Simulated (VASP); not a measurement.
Run report: InSbO2, geometry relaxation (part 4 of 5)

The same run, continued: InSbO2 (P1, 8 atoms in the cell); Kohn-Sham DFT of a periodic cell, PBE, VASP PAW PBE potentials, recommended, no spin polarisation (VASP 6.6.1); cutoff 520 eV, 8×8×2 k-mesh, Gaussian smearing of 0.15 eV. The structure was built on a prototype by a generator; it need not be a known phase.

Geometry of the input (Å; fractional positions):
```
3.3484  -0.0053  -0.0435
-1.6787  2.9058  0.0354
-0.1774  0.0641  13.7838
In 0.0505  0.9816  0.0037
In 0.9711  0.0396  0.5011
Sb 0.3380  0.6068  0.2726
Sb 0.6222  0.3365  0.7450
O  0.3344  0.6851  0.0835
O  0.7005  0.3775  0.5819
O  0.3210  0.6352  0.4064
O  0.6988  0.3324  0.9120
```

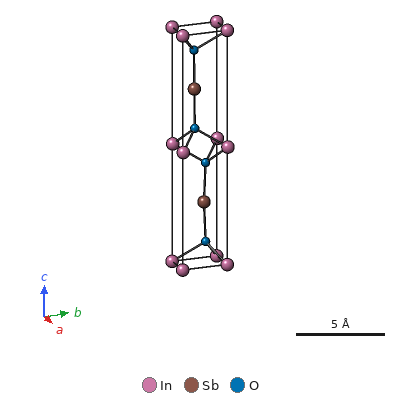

*The geometry at step 10, counting from 0 (ball-and-stick view of the cell of the calculation, seen slightly off an axis).*

Parts of OUTCAR, continued:
```
 k-point     5 :       0.5000    0.0000    0.0000
  band No.  band energies     occupation
      1     -11.7427      2.00000
      2     -11.7315      2.00000
      3     -11.3907      2.00000
      4     -11.3758      2.00000
      5      -7.2894      2.00000
      6      -7.2832      2.00000
      7      -7.1814      2.00000
      8      -7.1761      2.00000
      9      -6.9951      2.00000
     10      -6.9891      2.00000
     11      -6.8583      2.00000
     12      -6.8522      2.00000
     13      -6.3251      2.00000
     14      -6.2933      2.00000
     15      -1.3084      2.00000
     16      -1.0511      2.00000
     17       0.3706      2.00000
     18       0.3912      2.00000
     19       1.0563      2.00000
     20       1.2561      2.00000
     21       2.5888      2.00000
     22       2.8861      2.00000
     23       2.9587      2.00000
     24       3.0650      2.00000
     25       3.3691      2.00000
     26       3.5218      2.00000
     27       4.4963      2.00000
     28       4.5353      2.00000
     29       4.6250      2.00000
     30       5.3316      2.00000
     31       9.6606      0.00000
     32       9.7765      0.00000
     33      10.1704      0.00000
     34      10.2108      0.00000
     35      10.7986      0.00000
     36      12.3077      0.00000

 [... the levels of 18 k-points are left out ...]

 k-point    24 :       0.2500    0.3750   -0.0000
  band No.  band energies     occupation
      1     -11.6100      2.00000
      2     -11.5999      2.00000
      3     -11.5044      2.00000
      4     -11.4934      2.00000
      5      -7.1518      2.00000
      6      -7.1465      2.00000
      7      -7.0687      2.00000
      8      -7.0635      2.00000
      9      -7.0067      2.00000
     10      -7.0010      2.00000
     11      -6.7617      2.00000
     12      -6.7504      2.00000
     13      -6.5074      2.00000
     14      -6.4855      2.00000
     15      -0.8710      2.00000
     16      -0.7614      2.00000
     17       0.4139      2.00000
     18       0.5110      2.00000
     19       1.4279      2.00000
     20       1.8079      2.00000
     21       1.8957      2.00000
     22       2.3893      2.00000
     23       2.7603      2.00000
     24       2.7765      2.00000
     25       3.5652      2.00000
     26       3.7377      2.00000
     27       4.2116      2.00000
     28       4.4143      2.00000
     29       5.0652      2.00000
     30       5.2516      2.00000
     31       6.1785      2.00000
     32       6.2504      2.00000
     33      11.1374      0.00000
     34      11.3184      0.00000
     35      11.3926      0.00000
     36      12.0107      0.00000

 [... further k-points ...]

------------------------ aborting loop because EDIFF is reached ----------------------------------------

  FORCE on cell =-STRESS in cart. coord.  units (eV):
  Direction    XX          YY          ZZ          XY          YZ          ZX
  --------------------------------------------------------------------------------------
  -------------------------------------------------------------------------------------
  Total       -0.0203718     -0.0393708     -0.0763577     -0.0114809     -0.0332111      0.0144701
  in kB       -0.2470774     -0.4775062     -0.9260979     -0.1392451     -0.4027979      0.1754994
  external PRESSURE =      -0.5502272 kB  Pullay stress =       0.0000000 kB

 VOLUME and BASIS-vectors are now :
 -----------------------------------------------------------------------------
  energy-cutoff  :      520.00
  volume of cell :      132.10
      direct lattice vectors                 reciprocal lattice vectors
     3.345359143  0.002043013 -0.000900037     0.298816266  0.172417815 -0.000023238
    -1.671284187  2.896492910  0.003418586    -0.000210827  0.345123720 -0.000222002
    -0.003996989  0.008763953 13.628197729     0.000019787 -0.000075186  0.073377328

 POSITION                                       TOTAL-FORCE (eV/Angst)
 -----------------------------------------------------------------------------------
     -1.61163      2.87294      0.01315        -0.005000      0.002912     -0.001185
      3.31392      0.02510      6.82384         0.013180      0.003216      0.004175
      0.02822      1.92886      3.41854        -0.016273     -0.001154      0.005934
      1.67626      0.97867     10.23115         0.015857     -0.006106     -0.003358
      0.05859      1.90720      1.13384        -0.004396      0.008406     -0.010868
      1.64486      0.99022      7.94611         0.004323     -0.011830     -0.001433
     -0.02298      1.95029      5.70839         0.003965      0.006711     -0.005971
      1.72572      0.95645     12.51838        -0.011657     -0.002155      0.012706
 -----------------------------------------------------------------------------------
    total drift:                                0.019532     -0.009723     -0.004327

  FREE ENERGIE OF THE ION-ELECTRON SYSTEM (eV)
  ---------------------------------------------------
  free  energy   TOTEN  =       -42.7735792168 eV

  energy  without entropy=      -42.7572430794  energy(sigma->0) =      -42.76541115

 reached required accuracy - stopping structural energy minimisation
```

CONTCAR:
```
InSbO2
   1.00000000000000
     3.3453591425827676    0.0020430129018368   -0.0009000369995354
    -1.6712841866509081    2.8964929104289707    0.0034185864490030
    -0.0039969890856273    0.0087639526807993   13.6281977287639968
  In              Sb              O
     2     2     4
Direct
     0.0137659150857109    0.9918574592244631    0.0007172138865228
     0.9944226035778089    0.0064503690758255    0.5007785608751100
     0.3409241016483940    0.6649321772223111    0.2506985899654691
     0.6693960165097241    0.3351386426871836    0.7506943260141714
     0.3463173731427596    0.6579567608224793    0.0830559440039892
     0.6620594028475800    0.3396390513733121    0.5830221172953899
     0.3292660866667868    0.6718281749468268    0.4187193538786817
     0.6802918105212313    0.3269516646475943    0.9185276940806708

  0.00000000E+00  0.00000000E+00  0.00000000E+00
  0.00000000E+00  0.00000000E+00  0.00000000E+00
  0.00000000E+00  0.00000000E+00  0.00000000E+00
  0.00000000E+00  0.00000000E+00  0.00000000E+00
  0.00000000E+00  0.00000000E+00  0.00000000E+00
  0.00000000E+00  0.00000000E+00  0.00000000E+00
  0.00000000E+00  0.00000000E+00  0.00000000E+00
  0.00000000E+00  0.00000000E+00  0.00000000E+00
```

Trajectory as extended XYZ (Å, eV, eV/Å), 27 frames, from step=0 to step=26:
```
8
Lattice="3.3484 -0.0053 -0.0435 -1.6787 2.9058 0.0354 -0.1774 0.0641 13.7838" Properties=species:S:1:pos:R:3:forces:R:3 step=0 energy=-41.35159
In   -1.4793    2.8522    0.0841   -1.9236   1.1135  -0.8901
In    3.0961    0.1421    6.8660    0.7436  -0.5694   0.6100
Sb    0.0648    1.7789    3.7643    0.1472  -0.0707  -6.3382
Sb    1.3863    1.0223   10.2540    0.2990   0.0338   1.5309
O    -0.0453    1.9944    1.1606    1.8780  -1.0915   0.3203
O     1.6085    1.1306    8.0030   -0.7547   0.0516  -0.6134
O    -0.0638    1.8702    5.6099   -0.2854   0.6207   5.4773
O     1.6201    1.0208   12.5526   -0.1041  -0.0881  -0.0969
8
Lattice="3.3644 -0.0283 -0.0305 -1.7069 2.9178 0.0090 -0.1144 -0.0327 14.6000" Properties=species:S:1:pos:R:3:forces:R:3 step=1 energy=-41.98794
In    0.1072   -0.0007    0.0066   -0.1050   0.0037  -0.2788
In    3.1785    0.0438    7.3182    0.6416  -0.4791  -0.0019
Sb    0.0760    1.7507    3.6514   -0.1221   0.2259   0.1838
Sb    1.4486    0.9409   10.9397    0.3144   0.0701   0.0068
O     0.0375    1.9334    1.2322    0.1923  -0.1510  -0.3317
O     1.6090    1.0657    8.4456   -0.4637  -0.2271   0.7284
O    -0.0637    1.8592    6.2087   -0.2237   0.5390  -0.9064
O     1.6744    0.9162   13.2925   -0.2338   0.0184   0.5998
8
Lattice="3.3564 -0.0168 -0.0370 -1.6929 2.9118 0.0221 -0.1457 0.0154 14.1944" Properties=species:S:1:pos:R:3:forces:R:3 step=2 energy=-42.28201
In   -1.5401    2.8850    0.0488   -0.6908   0.3369  -0.3566
In    3.1376    0.0925    7.0939    0.6641  -0.5438   0.1034
Sb    0.0701    1.7652    3.7033   -0.1440   0.1965  -0.3878
Sb    1.4177    0.9812   10.5999    0.3335   0.0682   0.6403
O    -0.0035    1.9635    1.1970    0.7234  -0.4283  -0.2550
O     1.6087    1.0981    8.2252   -0.6141  -0.0964  -0.0083
O    -0.0635    1.8642    5.9147   -0.0912   0.4969  -0.0827
O     1.6474    0.9682   12.9247   -0.1809  -0.0299   0.3467
8
Lattice="3.3212 -0.0216 -0.0233 -1.6796 2.8820 -0.0007 -0.0922 -0.0620 13.7064" Properties=species:S:1:pos:R:3:forces:R:3 step=3 energy=-42.59822
In   -1.5690    2.8761    0.0056   -0.2545   0.0262   0.0624
In    3.1635    0.0212    6.8693    0.6696  -0.2525  -0.0695
Sb    0.0746    1.7336    3.5154   -0.1091   0.1895  -0.3232
Sb    1.4563    0.9131   10.2712    0.2268   0.0476   0.1750
O     0.0396    1.9106    1.1365    0.2920  -0.1015  -0.1849
O     1.5895    1.0347    7.9388   -0.3925  -0.2981   0.3144
O    -0.0496    1.8361    5.7279   -0.2631   0.4081  -0.2484
O     1.6677    0.8825   12.4957   -0.1690  -0.0193   0.2743
8
Lattice="3.3159 -0.0224 -0.0213 -1.6776 2.8775 -0.0042 -0.0842 -0.0737 13.6326" Properties=species:S:1:pos:R:3:forces:R:3 step=4 energy=-42.60375
In   -1.5734    2.8748   -0.0009   -0.1845  -0.0237   0.1208
In    3.1674    0.0105    6.8354    0.6489  -0.1914  -0.1069
Sb    0.0753    1.7289    3.4870   -0.1009   0.1768  -0.2929
Sb    1.4622    0.9028   10.2215    0.2136   0.0463   0.0667
O     0.0462    1.9026    1.1274    0.2302  -0.0443  -0.1654
O     1.5866    1.0251    7.8955   -0.3543  -0.3301   0.3741
O    -0.0475    1.8318    5.6996   -0.2847   0.3862  -0.2816
O     1.6707    0.8695   12.4308   -0.1684  -0.0198   0.2851
8
Lattice="3.3409 -0.0174 -0.0086 -1.6859 2.9060 -0.0235 -0.0334 -0.1361 13.5878" Properties=species:S:1:pos:R:3:forces:R:3 step=5 energy=-42.69644
In    0.0833    0.0032    0.0023    0.0518  -0.1339   0.1189
In    3.2574   -0.0327    6.8228    0.2457  -0.0030  -0.1785
Sb    0.0853    1.7427    3.4376   -0.0981   0.1757  -0.1262
Sb    1.5283    0.8719   10.2042    0.1747   0.0341  -0.0766
O     0.0779    1.9080    1.1050   -0.0194   0.0668  -0.1780
O     1.6040    0.9868    7.8863   -0.0816  -0.2811   0.1199
O    -0.0381    1.8516    5.6687   -0.1302   0.1570  -0.0225
O     1.7215    0.8239   12.4097   -0.1429  -0.0155   0.3430
8
Lattice="3.3514 -0.0153 -0.0033 -1.6893 2.9178 -0.0315 -0.0123 -0.1620 13.5691" Properties=species:S:1:pos:R:3:forces:R:3 step=6 energy=-42.70476
In    0.0745    0.0057    0.0018    0.1407  -0.1677   0.0979
In    3.2948   -0.0507    6.8177    0.0495   0.0513  -0.1976
Sb    0.0894    1.7485    3.4171   -0.0885   0.1790  -0.0607
Sb    1.5558    0.8590   10.1970    0.1583   0.0232  -0.1353
O     0.0911    1.9103    1.0958   -0.1004   0.1084  -0.1733
O     1.6112    0.9708    7.8825    0.0252  -0.2433   0.0369
O    -0.0342    1.8598    5.6559   -0.0496   0.0680   0.0669
O     1.7425    0.8049   12.4009   -0.1352  -0.0189   0.3652
8
Lattice="3.3423 -0.0059 0.0021 -1.6767 2.9081 -0.0312 0.0093 -0.1467 13.6343" Properties=species:S:1:pos:R:3:forces:R:3 step=7 energy=-42.72962
In   -1.5999    2.9070   -0.0247    0.0839  -0.1029   0.0011
In    3.3071   -0.0348    6.8458   -0.0478  -0.0039  -0.0778
Sb    0.0941    1.7603    3.4266   -0.0837   0.1777  -0.0384
Sb    1.5812    0.8750   10.2461    0.1474   0.0140  -0.0604
O     0.0979    1.9117    1.0928   -0.1156   0.0660   0.0328
O     1.6184    0.9674    7.9290    0.0635  -0.1559   0.0574
O    -0.0250    1.8712    5.6877    0.0259   0.0422  -0.0410
O     1.7517    0.8210   12.4857   -0.0735  -0.0371   0.1263
8
Lattice="3.3371 -0.0006 0.0052 -1.6695 2.9025 -0.0310 0.0217 -0.1379 13.6716" Properties=species:S:1:pos:R:3:forces:R:3 step=8 energy=-42.73382
In   -1.5913    2.8976   -0.0218    0.0643  -0.0613  -0.0446
In    3.3142   -0.0257    6.8619   -0.1135  -0.0196  -0.0094
Sb    0.0968    1.7671    3.4320   -0.0794   0.1756  -0.0424
Sb    1.5957    0.8842   10.2741    0.1383   0.0123  -0.0290
O     0.1017    1.9125    1.0911   -0.1252   0.0379   0.1525
O     1.6225    0.9655    7.9557    0.0842  -0.1173   0.0727
O    -0.0197    1.8777    5.7059    0.0657   0.0216  -0.0973
O     1.7569    0.8302   12.5342   -0.0342  -0.0492  -0.0025
8
Lattice="3.3354 0.0051 0.0043 -1.6637 2.8960 -0.0218 0.0177 -0.0974 13.6196" Properties=species:S:1:pos:R:3:forces:R:3 step=9 energy=-42.74583
In   -1.5812    2.8853   -0.0135   -0.0260  -0.0133   0.0097
In    3.3084   -0.0013    6.8307   -0.0609  -0.0419   0.0269
Sb    0.0924    1.7887    3.4186   -0.0706   0.1648  -0.0711
Sb    1.6051    0.9173   10.2346    0.1229   0.0056  -0.0467
O     0.0978    1.9168    1.0969   -0.0771  -0.0230   0.1382
O     1.6242    0.9785    7.9337    0.0595  -0.0861   0.0145
O    -0.0165    1.8964    5.6856    0.0388   0.0277  -0.0426
O     1.7489    0.8659   12.4967    0.0135  -0.0338  -0.0290
8
Lattice="3.3326 0.0146 0.0027 -1.6540 2.8850 -0.0065 0.0111 -0.0295 13.5321" Properties=species:S:1:pos:R:3:forces:R:3 step=10 energy=-42.74427
In   -1.5642    2.8646    0.0004   -0.1969   0.0767   0.0771
In    3.2986    0.0397    6.7783    0.0091  -0.0814   0.0781
Sb    0.0852    1.8248    3.3962   -0.0610   0.1334  -0.0963
Sb    1.6209    0.9731   10.1681    0.0814  -0.0043  -0.0407
O     0.0913    1.9240    1.1065    0.0352  -0.1345   0.1059
O     1.6270    1.0004    7.8967    0.0217  -0.0358  -0.0823
O    -0.0112    1.9279    5.6516    0.0041   0.0420   0.0452
O     1.7355    0.9260   12.4335    0.1063   0.0039  -0.0869
8
Lattice="3.3339 0.0100 0.0035 -1.6588 2.8903 -0.0140 0.0143 -0.0626 13.5747" Properties=species:S:1:pos:R:3:forces:R:3 step=11 energy=-42.74853
In   -1.5725    2.8747   -0.0064   -0.1025   0.0238   0.0440
In    3.3034    0.0197    6.8038   -0.0332  -0.0715   0.0432
Sb    0.0888    1.8072    3.4072   -0.0617   0.1540  -0.0899
Sb    1.6132    0.9459   10.2005    0.0997  -0.0025  -0.0398
O     0.0945    1.9205    1.1018   -0.0222  -0.0793   0.1194
O     1.6256    0.9897    7.9147    0.0401  -0.0497  -0.0321
O    -0.0138    1.9125    5.6682    0.0217   0.0363   0.0116
O     1.7420    0.8967   12.4643    0.0582  -0.0111  -0.0564
8
Lattice="3.3412 0.0116 0.0019 -1.6610 2.8929 -0.0070 0.0076 -0.0336 13.5901" Properties=species:S:1:pos:R:3:forces:R:3 step=12 energy=-42.75540
In   -1.5746    2.8741    0.0014   -0.1270   0.0495   0.0352
In    3.3047    0.0329    6.8085    0.0090  -0.0571   0.0381
Sb    0.0821    1.8301    3.4086   -0.0607   0.1297  -0.0613
Sb    1.6226    0.9705   10.2103    0.0852  -0.0119  -0.0361
O     0.0900    1.9250    1.1135    0.0086  -0.1050   0.0558
O     1.6289    0.9993    7.9279    0.0223  -0.0443  -0.0681
O    -0.0140    1.9309    5.6763   -0.0029   0.0307   0.0650
O     1.7384    0.9230   12.4831    0.0655   0.0084  -0.0287
8
Lattice="3.3504 0.0137 -0.0002 -1.6637 2.8962 0.0019 -0.0010 0.0032 13.6096" Properties=species:S:1:pos:R:3:forces:R:3 step=13 energy=-42.75769
In   -1.5773    2.8734    0.0112   -0.1756   0.0564   0.0078
In    3.3064    0.0495    6.8143    0.0480  -0.0504   0.0179
Sb    0.0737    1.8591    3.4103   -0.0484   0.1207  -0.0168
Sb    1.6345    1.0016   10.2227    0.0761  -0.0261  -0.0115
O     0.0842    1.9307    1.1283    0.0434  -0.1298  -0.0185
O     1.6330    1.0114    7.9446    0.0094  -0.0145  -0.1190
O    -0.0144    1.9541    5.6866   -0.0265   0.0144   0.1363
O     1.7338    0.9563   12.5069    0.0735   0.0293   0.0037
8
Lattice="3.3491 0.0100 -0.0009 -1.6663 2.8942 0.0038 -0.0039 0.0105 13.6285" Properties=species:S:1:pos:R:3:forces:R:3 step=14 energy=-42.76332
In   -1.5864    2.8715    0.0139   -0.1041   0.0288   0.0004
In    3.3040    0.0459    6.8229    0.0486  -0.0276   0.0006
Sb    0.0656    1.8706    3.4117   -0.0344   0.1087   0.0227
Sb    1.6394    1.0035   10.2349    0.0615  -0.0281  -0.0136
O     0.0804    1.9238    1.1338    0.0176  -0.1031  -0.0187
O     1.6318    1.0066    7.9531    0.0053  -0.0049  -0.0641
O    -0.0177    1.9573    5.6992   -0.0347  -0.0076   0.0881
O     1.7312    0.9595   12.5266    0.0403   0.0339  -0.0154
8
Lattice="3.3469 0.0038 -0.0021 -1.6706 2.8907 0.0071 -0.0090 0.0229 13.6608" Properties=species:S:1:pos:R:3:forces:R:3 step=15 energy=-42.76720
In   -1.6019    2.8684    0.0184   -0.0091   0.0038  -0.0238
In    3.2999    0.0397    6.8374    0.0684   0.0018  -0.0390
Sb    0.0518    1.8902    3.4141   -0.0255   0.0629   0.0903
Sb    1.6479    1.0066   10.2556    0.0380  -0.0310  -0.0214
O     0.0741    1.9120    1.1433   -0.0183  -0.0511  -0.0060
O     1.6297    0.9985    7.9675    0.0064   0.0132   0.0347
O    -0.0235    1.9629    5.7206   -0.0477  -0.0374   0.0120
O     1.7267    0.9651   12.5602   -0.0123   0.0378  -0.0468
8
Lattice="3.3442 0.0012 -0.0012 -1.6714 2.8911 0.0052 -0.0051 0.0166 13.6199" Properties=species:S:1:pos:R:3:forces:R:3 step=16 energy=-42.76957
In   -1.6062    2.8690    0.0157    0.0260  -0.0023  -0.0073
In    3.3027    0.0324    6.8159    0.0349   0.0006   0.0066
Sb    0.0476    1.8967    3.4055   -0.0230   0.0478   0.0585
Sb    1.6547    0.9985   10.2229    0.0215  -0.0340  -0.0153
O     0.0714    1.9060    1.1401   -0.0331  -0.0218  -0.0124
O     1.6312    0.9911    7.9441    0.0206   0.0192   0.0165
O    -0.0257    1.9591    5.7048   -0.0255  -0.0340  -0.0074
O     1.7283    0.9594   12.5214   -0.0214   0.0245  -0.0391
8
Lattice="3.3439 0.0010 -0.0011 -1.6715 2.8911 0.0050 -0.0047 0.0159 13.6157" Properties=species:S:1:pos:R:3:forces:R:3 step=17 energy=-42.76961
In   -1.6067    2.8690    0.0155    0.0260  -0.0039  -0.0075
In    3.3030    0.0317    6.8137    0.0345  -0.0011   0.0111
Sb    0.0472    1.8974    3.4046   -0.0246   0.0481   0.0578
Sb    1.6554    0.9976   10.2195    0.0224  -0.0332  -0.0148
O     0.0711    1.9054    1.1398   -0.0327  -0.0169  -0.0147
O     1.6314    0.9904    7.9417    0.0200   0.0199   0.0143
O    -0.0259    1.9587    5.7032   -0.0229  -0.0336  -0.0092
O     1.7285    0.9588   12.5174   -0.0227   0.0207  -0.0370
8
Lattice="3.3470 0.0003 0.0001 -1.6736 2.8974 0.0029 -0.0001 0.0085 13.6151" Properties=species:S:1:pos:R:3:forces:R:3 step=18 energy=-42.77105
In   -1.6091    2.8752    0.0126    0.0110  -0.0098   0.0094
In    3.3118    0.0265    6.8141    0.0087  -0.0012   0.0263
Sb    0.0450    1.9061    3.4076   -0.0351   0.0398   0.0210
Sb    1.6642    0.9912   10.2173    0.0214  -0.0347   0.0020
O     0.0688    1.9055    1.1385   -0.0290   0.0060  -0.0360
O     1.6370    0.9877    7.9423    0.0278   0.0190  -0.0288
O    -0.0267    1.9576    5.7025    0.0078  -0.0248   0.0145
O     1.7331    0.9554   12.5144   -0.0125   0.0056  -0.0084
8
Lattice="3.3487 -0.0001 0.0007 -1.6748 2.9008 0.0017 0.0024 0.0045 13.6148" Properties=species:S:1:pos:R:3:forces:R:3 step=19 energy=-42.77109
In   -1.6104    2.8786    0.0110    0.0066  -0.0142   0.0155
In    3.3165    0.0238    6.8143   -0.0072  -0.0114   0.0309
Sb    0.0438    1.9108    3.4092   -0.0398   0.0339   0.0097
Sb    1.6689    0.9878   10.2162    0.0220  -0.0303   0.0093
O     0.0676    1.9056    1.1378   -0.0274   0.0228  -0.0477
O     1.6401    0.9863    7.9427    0.0307   0.0195  -0.0495
O    -0.0272    1.9571    5.7021    0.0224  -0.0196   0.0237
O     1.7356    0.9536   12.5128   -0.0073  -0.0006   0.0081
```

(Continued in part 5 of 5.)

The PBE cell relaxation behind this (8 atoms in its input) took 14 min (wall time) on 4 MPI ranks of AMD EPYC 7R13 (Zen 3). Launch command: `mpirun -np 4 vasp_std > vasp.out`. The host was shared, so the time is rough.

Checking the settings:

The output of the VASP run above holds a warning:

```
You have a (more or less) 'small supercell' and for smaller cells
it is recommended to use the reciprocal-space projection scheme!
The real-space optimization is not efficient for small cells and it
is also less accurate ...
Therefore, set LREAL=.FALSE. in the INCAR file.
```

LREAL = Auto evaluates the projectors on a real-space grid. That approximation is meant to save time in large cells, and LREAL = .FALSE. avoids its error.

The run was repeated with this line in the INCAR, all else as before:

```
LREAL = .FALSE.
```

The warning no longer appears.

|  | first run | second run |
| --- | --- | --- |
| energy per atom, σ → 0 (eV) | -5.3457 | -5.3450 |
| relaxed volume per atom (Å³) | 16.51 | 16.48 |

Here the values hardly move, which could only be known by checking.

Both runs used VASP 6.6.1, the later one in a build with local bug fixes. The second took 37 min on one core of an Intel Xeon Platinum 8259CL, on a shared host.
